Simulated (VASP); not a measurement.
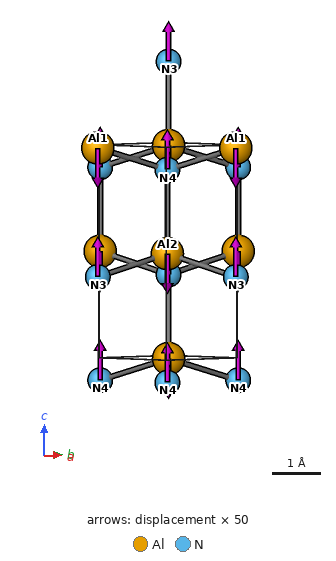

A relaxation of crystalline AlN (set up in P6_3mc). The starting structure is drawn; purple arrows show the displacements (the part carried along by the change of the cell is left out), 50 times their true length.

A ball-and-stick model of the cell of the calculation, seen from a free direction.

The run lets cell and atoms move.

Level of theory: Kohn-Sham DFT of a periodic cell, PBE, VASP PAW PBE potentials, recommended (VASP 6.6.1).

Input file:
```
ALGO = Normal
EDIFF = 1E-7
EDIFFG = -0.002
ENCUT = 200
GGA = PE
IBRION = 2
ISIF = 4
ISMEAR = 0
LASPH = True
LCHARG = False
LREAL = False
LWAVE = False
NELM = 60
NSW = 80
PREC = Accurate
SIGMA = 0.02
```

Run as
```bash
cat potpaw_PBE.64/Al/POTCAR potpaw_PBE.64/N/POTCAR > POTCAR
mpirun -np 1 vasp_std > vasp.out
```

**What did the optimiser do to the structure, and how much energy did it gain?**

Over 6 geometry steps the energy falls by 2.6 meV per atom. The largest force component goes from 0.023 to 0.0018 eV/Å. The pressure goes from −8.92 to −10.46 GPa. The largest moves relative to the cell, 0.017 Å, are those of Al1, Al2, N3 and N4. Al2 goes along −c. Largest moves by element: Al 0.017 Å, N 0.017 Å. The drawn cell changes at constant volume: a = b 2.894 → 2.916 Å (+0.8 %), c 4.467 → 4.401 Å (−1.5 %). Among the contacts that change: Al1–N3 1.761 → 1.770 Å. The space group stays P6_3mc (No. 186). At step 1 the optimiser overshot: the energy rose above the start, and the next steps came back. It ran on 1 thread of Intel(R) Xeon(R) 6975P-C (Granite Rapids) (shared host).

Time and hardware: the PBE cell relaxation behind this (4 atoms in its input) took 19 s (wall time) on one MPI rank of Intel Xeon 6975P-C (Granite Rapids). The machine was shared with other jobs, which can slow a run.

A closer look at the VASP input:

A setting needs another look in the VASP run above. ENCUT = 200 eV lies below the default cutoff (ENMAX) of the N potential. An incomplete basis shows most in the stress, where it acts as a false pressure (Pulay stress), and so also in a relaxed cell. The usual choice for stresses is about 1.3 times the largest ENMAX.

So the calculation was run again with this line in the INCAR, all else as before:

```
ENCUT = 520
```

|  | first run | second run |
| --- | --- | --- |
| volume per atom, which ISIF = 4 holds fixed (Å³) | 8.10 | 8.10 |
| relaxed length of the first cell vector (Å) | 2.916 | 3.116 |
| relaxed length of the third cell vector (Å) | 4.401 | 3.855 |
| gap on the k mesh (eV) | 4.73 | 4.45 |

With the change the third cell vector shrinks by 0.546 Å (12 %) and the first cell vector grows by 0.200 Å (6.9 %). As far as this setting goes, the second run's values are the better ones. But the second run ends far from its input cell, whose plane waves it kept, so it should be relaxed again from there. The other settings and the input cell are as before, and weren't tested. The table's cell vectors are those of the input file, which needn't be the axes named or drawn above.

Both runs used VASP 6.6.1, the later one in a build with local bug fixes that don't change this comparison. The second took 5.5 min on one core of an Intel Xeon Platinum 8259CL, on a shared host.
